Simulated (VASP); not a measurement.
# GaP: polarisation by the Berry phase, part 3 of 3

Aim: the change of polarisation as one atom of GaP moves. The cell is of the zinc-blende type, one of the forms listed for this formula. The start is a cell from a database of measured crystal structures.

VASP 6.6.1, plane waves and PAW; the level of theory is named at each step.

So far, gap on the k-mesh (eV): step 2 (ground state) 1.64. Also mean electronic dielectric tensor with local fields: step 3 (linear response) 11.2.

**4. Berry phase, displacement (A) -0.04**

This step: PBE, displaced atoms; plane waves and PAW (Ga_d, P) (VASP 6.6.1).

One atom is moved along a line, and LCALCPOL gives the Berry-phase dipole at each place.

Contents of INCAR:

```
SYSTEM = GaP
PREC = Accurate
ENCUT = 400
EDIFF = 1E-08
NELM = 100
ISMEAR = 0
SIGMA = 0.01
LREAL = .FALSE.
ALGO = Normal
GGA = PE
NBANDS = 15
LWAVE = .FALSE.
LCHARG = .FALSE.
KPAR = 2
LCALCPOL = .TRUE.
DIPOL = 0.125 0.125 0.125
```

Contents of POSCAR:

```
GaP
1.0
    0.0000000000      2.7252500000      2.7252500000
    2.7252500000      0.0000000000      2.7252500000
    2.7252500000      2.7252500000      0.0000000000
Ga P
1 1
Direct
   -0.0073387763      0.0073387763     -0.0073387763
    0.7500000000      0.7500000000      0.7500000000
```

Contents of KPOINTS:

```
Automatic mesh
0
Gamma
8 8 8
0 0 0
```

Potentials, in the order of the species: Ga_d and P (PBE family, release 64).

The run is started by

```bash
$ mpirun -np 2 vasp_std
```

Output:

```text
[... set-up lines as in an earlier step ...]
 entering main loop
       N       E                     dE             d eps       ncg     rms          rms(c)
DAV:   1     0.733880909102E+02    0.73388E+02   -0.80186E+03  2953   0.151E+03
DAV:   2    -0.381701973031E+01   -0.77205E+02   -0.73668E+02  3235   0.283E+02
DAV:   3    -0.928599453206E+01   -0.54690E+01   -0.54501E+01  3522   0.642E+01
DAV:   4    -0.937503786234E+01   -0.89043E-01   -0.89013E-01  3599   0.889E+00
DAV:   5    -0.937684819624E+01   -0.18103E-02   -0.18102E-02  3664   0.108E+00    0.425E+00
DAV:   6    -0.913032598621E+01    0.24652E+00   -0.39963E-01  4457   0.110E+01    0.281E+00
DAV:   7    -0.910357860762E+01    0.26747E-01   -0.10038E-01  3813   0.220E+00    0.113E+00
DAV:   8    -0.910382172790E+01   -0.24312E-03   -0.13832E-02  3509   0.152E+00    0.182E-01
DAV:   9    -0.910420444797E+01   -0.38272E-03   -0.14008E-03  3739   0.557E-01    0.839E-02
DAV:  10    -0.910427183377E+01   -0.67386E-04   -0.11091E-04  4342   0.114E-01    0.396E-02
DAV:  11    -0.910434256958E+01   -0.70736E-04   -0.99053E-05  3396   0.870E-02    0.506E-03
DAV:  12    -0.910434219983E+01    0.36975E-06   -0.30416E-06  3604   0.239E-02    0.288E-03
DAV:  13    -0.910434253618E+01   -0.33636E-06   -0.94997E-07  3648   0.815E-03    0.194E-03
DAV:  14    -0.910434254082E+01   -0.46339E-08   -0.32252E-08  3514   0.156E-03
 p_tot=( -0.191E+02 -0.192E+02 -0.191E+02 )
   1 F= -.91043425E+01 E0= -.91043425E+01  d E =-.180448E-27
```

Wall time 56 s (2 MPI ranks of AMD EPYC 7R43, shared host); peak memory 0.32 GiB.

From OUTCAR (step 4):

```text
 Subroutine GETGRP returns: Found  4 space group operations
 (whereof  4 operations were pure point group operations)

The static configuration has the point symmetry C_2v.

 Found     95 irreducible k-points:

   k-points           NKPTS =     95   k-points in BZ     NKDIM =     95   number of bands    NBANDS=     15

   NELECT =      18.0000    total number of electrons

 E-fermi :   4.8413

 k-point     1 :       0.0000    0.0000    0.0000
  band No.  band energies     occupation
    ...
      5      -9.8025      2.00000
      6      -7.8407      2.00000
      7       4.5287      2.00000
      8       4.6563      2.00000
      9       4.7688      2.00000
     10       6.4763      0.00000
     11       8.4747      0.00000
     12       8.5349      0.00000
     13       8.6122      0.00000
     14      13.4539      0.00000
    ...

 k-point     2 :       0.1250    0.0000    0.0000
  band No.  band energies     occupation
    ...
      5      -9.8025      2.00000
      6      -7.6393      2.00000
      7       3.0857      2.00000
      8       4.3079      2.00000
      9       4.4744      2.00000
     10       7.0721      0.00000
     11       8.8302      0.00000
     12       8.9585      0.00000
     13       9.1273      0.00000
     14      13.8306      0.00000
    ...

            Ionic dipole moment: p[ion]=(   -19.07675   -19.59675   -19.07675 ) |e| Angst

 Total electronic dipole moment: p[elc]=(    -0.00934     0.42348    -0.00934 ) |e| Angst

  Total        0.5964285      0.5781982      0.5964285      0.0000000      0.0000000      0.3129328
  in kB       23.6058675     22.8843341     23.6058675      0.0000000      0.0000000     12.3854749
  external PRESSURE =      23.3653564 kB  Pullay stress =       0.0000000 kB

 POSITION                                       TOTAL-FORCE (eV/Angst)
 -----------------------------------------------------------------------------------
      2.72525      5.41050      2.72525         0.000000      0.401885      0.000000
      4.08788      4.08788      4.08788         0.000000     -0.401885      0.000000
 -----------------------------------------------------------------------------------
    total drift:                               -0.000003      0.000605     -0.000003

  FREE ENERGIE OF THE ION-ELECTRON SYSTEM (eV)
  ---------------------------------------------------
  free  energy   TOTEN  =        -9.1043425408 eV

  energy  without entropy=       -9.1043425408  energy(sigma->0) =       -9.10434254

[... 4 parts as in an earlier step ...]

[... 7 further parts left out ...]
```

This step gave:

```
free energy (TOTEN)            : -9.104 eV
Fermi energy                   : 4.841 eV
pressure                       : 2.337 GPa
dipole ionic                   : -19.08, -19.60, -19.08 e·Å
dipole electronic              : -0.00934, 0.4235, -0.00934 e·Å
polarization branch            : -755.4, -758.9, -755.4 uC/cm², modulo the quantum
gap on the k-mesh              : 1.486 eV
least direct gap on the k-mesh : 1.708 eV
```

At -0.04 Å the ionic and electronic dipoles along y are -19.597 and 0.423 e Å.

**5. Berry phase, displacement (A) -0.02**

The next place on the path.

INCAR is that of step 4.

POSCAR, as its differences from that of step 4:

```diff
@@ -8,3 +8,3 @@
 Direct
-   -0.0073387763      0.0073387763     -0.0073387763
+   -0.0036693881      0.0036693881     -0.0036693881
     0.7500000000      0.7500000000      0.7500000000
```

KPOINTS is that of step 4.

The run is started by

```bash
$ mpirun -np 2 vasp_std
```

Output:

```text
[... set-up lines as in an earlier step ...]
 entering main loop
       N       E                     dE             d eps       ncg     rms          rms(c)
DAV:   1     0.736897627320E+02    0.73690E+02   -0.80125E+03  2929   0.151E+03
DAV:   2    -0.376290430459E+01   -0.77453E+02   -0.73976E+02  3186   0.284E+02
DAV:   3    -0.928997215513E+01   -0.55271E+01   -0.55084E+01  3529   0.645E+01
DAV:   4    -0.938038390505E+01   -0.90412E-01   -0.90359E-01  3577   0.893E+00
[...]
DAV:  12    -0.911038501984E+01    0.37825E-06   -0.30878E-06  3583   0.244E-02    0.282E-03
DAV:  13    -0.911038535947E+01   -0.33963E-06   -0.95715E-07  3613   0.831E-03    0.190E-03
DAV:  14    -0.911038536206E+01   -0.25902E-08   -0.34178E-08  3493   0.166E-03
 p_tot=( -0.191E+02 -0.191E+02 -0.191E+02 )
   1 F= -.91103854E+01 E0= -.91103854E+01  d E =-.278462E-60
```

Wall time 52 s (2 MPI ranks); peak memory 0.32 GiB.

Parts of OUTCAR (step 5):

```text
  Total        0.5818520      0.5776288      0.5818520      0.0000000      0.0000000      0.1565185
  in kB       23.0289449     22.8617964     23.0289449      0.0000000      0.0000000      6.1947979
  external PRESSURE =      22.9732288 kB  Pullay stress =       0.0000000 kB

 POSITION                                       TOTAL-FORCE (eV/Angst)
 -----------------------------------------------------------------------------------
      2.72525      5.43050      2.72525         0.000000      0.201465      0.000000
      4.08788      4.08788      4.08788         0.000000     -0.201465      0.000000
 -----------------------------------------------------------------------------------
    total drift:                               -0.000004      0.000940     -0.000004

  FREE ENERGIE OF THE ION-ELECTRON SYSTEM (eV)
  ---------------------------------------------------
  free  energy   TOTEN  =        -9.1103853621 eV

  energy  without entropy=       -9.1103853621  energy(sigma->0) =       -9.11038536

[... 2 parts as in an earlier step ...]

[... 1 further part left out ...]
[key lines of the parts left out:]
E-fermi :   4.8251
```

At -0.02 Å the ionic and electronic dipoles along y are -19.337 and 0.207 e Å.

**6. Berry phase, displacement (A) 0**

This step: PBE; plane waves and PAW (Ga_d, P) (VASP 6.6.1).

The next place on the path.

INCAR is that of step 5.

POSCAR, as its differences from that of step 5:

```diff
@@ -8,3 +8,3 @@
 Direct
-   -0.0036693881      0.0036693881     -0.0036693881
+    0.0000000000      0.0000000000      0.0000000000
     0.7500000000      0.7500000000      0.7500000000
```

KPOINTS is that of step 5.

The run is started by

```bash
$ mpirun -np 2 vasp_std
```

Output:

```text
[... set-up lines as in an earlier step ...]
 entering main loop
       N       E                     dE             d eps       ncg     rms          rms(c)
[... 14 cycles as in an earlier step ...]
 p_tot=( -0.191E+02 -0.191E+02 -0.191E+02 )
   1 F= -.91124095E+01 E0= -.91124095E+01  d E =-.318405E-32
```

It took 40 s on 2 MPI ranks; peak memory 0.27 GiB; 77 s of CPU time.

From OUTCAR (step 6):

```text
  FREE ENERGIE OF THE ION-ELECTRON SYSTEM (eV)
  ---------------------------------------------------
  free  energy   TOTEN  =        -9.1124094565 eV

  energy  without entropy=       -9.1124094565  energy(sigma->0) =       -9.11240946

[... 4 parts as in an earlier step ...]

[... 1 further part left out ...]
[key lines of the parts left out:]
E-fermi :   4.7332
```

At +0 Å the ionic and electronic dipoles along y are -19.077 and -0.009 e Å.

**7. Berry phase, displacement (A) 0.02**

This step: PBE, displaced atoms; plane waves and PAW (Ga_d, P) (VASP 6.6.1).

The next place on the path.

INCAR is that of step 6.

POSCAR, as its differences from that of step 6:

```diff
@@ -8,3 +8,3 @@
 Direct
-    0.0000000000      0.0000000000      0.0000000000
+    0.0036693881     -0.0036693881      0.0036693881
     0.7500000000      0.7500000000      0.7500000000
```

KPOINTS is that of step 6.

The run is started by

```bash
$ mpirun -np 2 vasp_std
```

Output:

```text
[... set-up lines as in an earlier step ...]
 entering main loop
       N       E                     dE             d eps       ncg     rms          rms(c)
DAV:   1     0.738409930909E+02    0.73841E+02   -0.80051E+03  2906   0.151E+03
DAV:   2    -0.378161454496E+01   -0.77623E+02   -0.74090E+02  3228   0.284E+02
DAV:   3    -0.929148520997E+01   -0.55099E+01   -0.54929E+01  3571   0.643E+01
DAV:   4    -0.938022017470E+01   -0.88735E-01   -0.88711E-01  3572   0.891E+00
[...]
DAV:  12    -0.911038460773E+01    0.36223E-06   -0.30658E-06  3625   0.244E-02    0.277E-03
DAV:  13    -0.911038494904E+01   -0.34131E-06   -0.95287E-07  3578   0.831E-03    0.190E-03
DAV:  14    -0.911038495035E+01   -0.13142E-08   -0.34239E-08  3598   0.168E-03
 p_tot=( -0.191E+02 -0.190E+02 -0.191E+02 )
   1 F= -.91103850E+01 E0= -.91103850E+01  d E =-.278243E-60
```

Run time: 53 s. Hardware: 2 MPI ranks; peak memory 0.33 GiB.

OUTCAR, selected parts (step 7):

```text
  Total        0.5818415      0.5776190      0.5818415      0.0000000      0.0000000     -0.1564949
  in kB       23.0285329     22.8614090     23.0285329      0.0000000      0.0000000     -6.1938633
  external PRESSURE =      22.9728249 kB  Pullay stress =       0.0000000 kB

 POSITION                                       TOTAL-FORCE (eV/Angst)
 -----------------------------------------------------------------------------------
      2.72525      0.02000      2.72525         0.000000     -0.201478      0.000000
      4.08788      4.08788      4.08788         0.000000      0.201478      0.000000
 -----------------------------------------------------------------------------------
    total drift:                                0.000000     -0.000945     -0.000000

  FREE ENERGIE OF THE ION-ELECTRON SYSTEM (eV)
  ---------------------------------------------------
  free  energy   TOTEN  =        -9.1103849504 eV

  energy  without entropy=       -9.1103849504  energy(sigma->0) =       -9.11038495

[... 2 parts as in an earlier step ...]

[... 1 further part left out ...]
[key lines of the parts left out:]
E-fermi :   4.8251
```

At +0.02 Å the ionic and electronic dipoles along y are -18.817 and -0.226 e Å.

**8. Berry phase, displacement (A) 0.04**

The next place on the path.

INCAR is that of step 7.

POSCAR, as its differences from that of step 7:

```diff
@@ -8,3 +8,3 @@
 Direct
-    0.0036693881     -0.0036693881      0.0036693881
+    0.0073387763     -0.0073387763      0.0073387763
     0.7500000000      0.7500000000      0.7500000000
```

KPOINTS is that of step 7.

The run is started by

```bash
$ mpirun -np 2 vasp_std
```

Output:

```text
[... set-up lines as in an earlier step ...]
 entering main loop
       N       E                     dE             d eps       ncg     rms          rms(c)
DAV:   1     0.735300016391E+02    0.73530E+02   -0.80040E+03  2922   0.151E+03
DAV:   2    -0.377970884759E+01   -0.77310E+02   -0.73731E+02  3228   0.284E+02
DAV:   3    -0.928732203681E+01   -0.55076E+01   -0.54910E+01  3550   0.643E+01
DAV:   4    -0.937489593046E+01   -0.87574E-01   -0.87550E-01  3543   0.889E+00
[...]
DAV:  12    -0.910434164866E+01    0.34398E-06   -0.29860E-06  3653   0.238E-02    0.277E-03
DAV:  13    -0.910434199037E+01   -0.34172E-06   -0.94772E-07  3606   0.822E-03    0.193E-03
DAV:  14    -0.910434199031E+01    0.61846E-10   -0.33791E-08  3535   0.167E-03
 p_tot=( -0.191E+02 -0.190E+02 -0.191E+02 )
   1 F= -.91043420E+01 E0= -.91043420E+01  d E =-.180395E-27
```

It took 57 s on 2 MPI ranks; peak memory 0.34 GiB; 1.8 min of CPU time.

OUTCAR, selected parts (step 8):

```text
  Total        0.5964522      0.5782278      0.5964522      0.0000000      0.0000000     -0.3129278
  in kB       23.6068035     22.8855048     23.6068035      0.0000000      0.0000000    -12.3852777
  external PRESSURE =      23.3663706 kB  Pullay stress =       0.0000000 kB

 POSITION                                       TOTAL-FORCE (eV/Angst)
 -----------------------------------------------------------------------------------
      2.72525      0.04000      2.72525        -0.000000     -0.401890     -0.000000
      4.08788      4.08788      4.08788         0.000000      0.401890      0.000000
 -----------------------------------------------------------------------------------
    total drift:                               -0.000001     -0.000593     -0.000001

  FREE ENERGIE OF THE ION-ELECTRON SYSTEM (eV)
  ---------------------------------------------------
  free  energy   TOTEN  =        -9.1043419903 eV

  energy  without entropy=       -9.1043419903  energy(sigma->0) =       -9.10434199

[... 2 parts as in an earlier step ...]

[... 1 further part left out ...]
[key lines of the parts left out:]
E-fermi :   4.8413
```

At +0.04 Å the ionic and electronic dipoles along y are -18.557 and -0.442 e Å.

**9. Summary**

This step: Born charge from Berry-phase polarisation, PBE; plane waves and PAW (VASP 6.6.1).

This step runs nothing: it gathers the runs above.

This step gave:

```
Born charge column from the Berry phase : 0, 2.179, 0 e
force constant                          : 10.05 eV/Å²
Born charge column from linear response : 0, 2.216, 0 e
```

The change of polarisation, branches joined by displacement:

| displacement (Å) | change of polarisation, branches joined (uC/cm²) |
| --- | --- |
| -0.0400 | -3.45 |
| -0.0200 | -1.72 |
| 0.0000 | 0 |
| 0.0200 | 1.72 |
| 0.0400 | 3.45 |

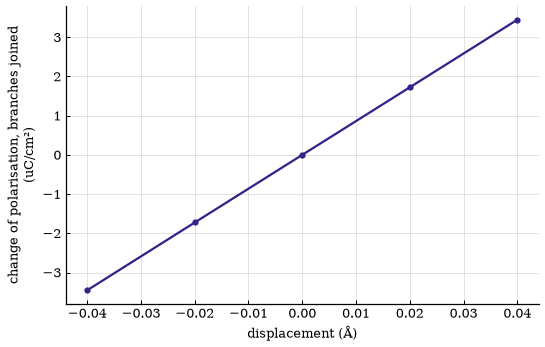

Change of polarisation, branches joined, plotted against displacement.

Table of energy above the lowest point by displacement:

| displacement (Å) | energy above the lowest point (meV) |
| --- | --- |
| -0.0400 | 8.07 |
| -0.0200 | 2.02 |
| 0.0000 | 0 |
| 0.0200 | 2.02 |
| 0.0400 | 8.07 |

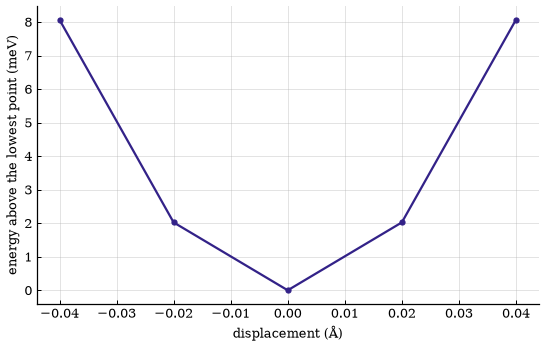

Energy above the lowest point, plotted against displacement.

**10. What came out**

| Quantity | Value |
| --- | --- |
| Born charge column from the Berry phase | 0.00, 2.18, 0.00 e |
| Born charge column from linear response | 0.00, 2.22, 0.00 e |
| force constant | 10.1 eV/Å² |

**Reading.** The Berry phase gives Ga1 a Born charge of 2.18 e along y. Linear response gives 2.216 e against 2.179 e, a difference of 0.036 e. The dipole is defined up to a lattice vector times e, so only its changes along the path are used. The force constant is the slope of the force on the moved atom, with all others held.

**Going back: too coarse a k mesh for the dielectric tensor**

The input and log of the run discussed here aren't shown above.

The dielectric tensor of the dielectric run of GaP at PBE comes from a 8×8×8 mesh. It converges far more slowly with the k mesh than the energy does, because the transitions with the least energy weigh most and often lie in a small part of the zone. VASP doesn't warn of that, so only denser meshes can show it.

The rerun has a denser mesh. Changes to INCAR:

```diff
-KPAR = 2
+KPAR = 8
```

KPOINTS:

```
Automatic mesh
0
Gamma
16 16 16
0 0 0
```

KPAR shares the k points among the ranks. Before and after:

| run | k mesh | ε∞ xx | Born charge xx of the first Ga (e) | Born charge xx of the first P (e) | wall time |
| --- | --- | --- | --- | --- | --- |
| first run | 8×8×8 | 11.168 | 2.216 | -2.216 | 3.1 min |
| the same again | 8×8×8 | 11.168 | 2.216 | -2.216 | 30 s |
| test | 12×12×12 | 10.449 | 2.167 | -2.167 | 61 s |
| rerun | 16×16×16 | 10.362 | 2.162 | -2.162 | 2.5 min |

The last step of the series changes these results by at most 0.088 in ε∞ and 0.005 e, which is about how well the rerun is converged in this setting. The first run was on 2 MPI ranks of AMD EPYC 7R43 (Zen 3), shared host. The new runs used another build of VASP 6.6.1, on 8 MPI ranks of AMD EPYC (Zen 3) in a virtual machine, shared host.

ε∞ xx goes from 11.168 to 10.362 (-7.2 %), the Born charge xx of the first Ga goes from 2.216 to 2.162 e (-2.4 %) and the Born charge xx of the first P goes from -2.216 to -2.162 e (-2.4 %). These values supersede the first ones. Other numbers and conclusions above still rest on the first settings, and may be off too.

[Lines on the potential files, build, host, timing and source positions are cut from VASP's logs without a mark.]

[Logs are printed without paths, hosts, clocks, repeated set-up lines and the standing remarks that a program may print on its own settings, such as how far it seeks lower states.]

[Hosts, paths, dates, database ids (printed as entryN), source tags and the programs' standing remarks are cut or masked in the printed files.]
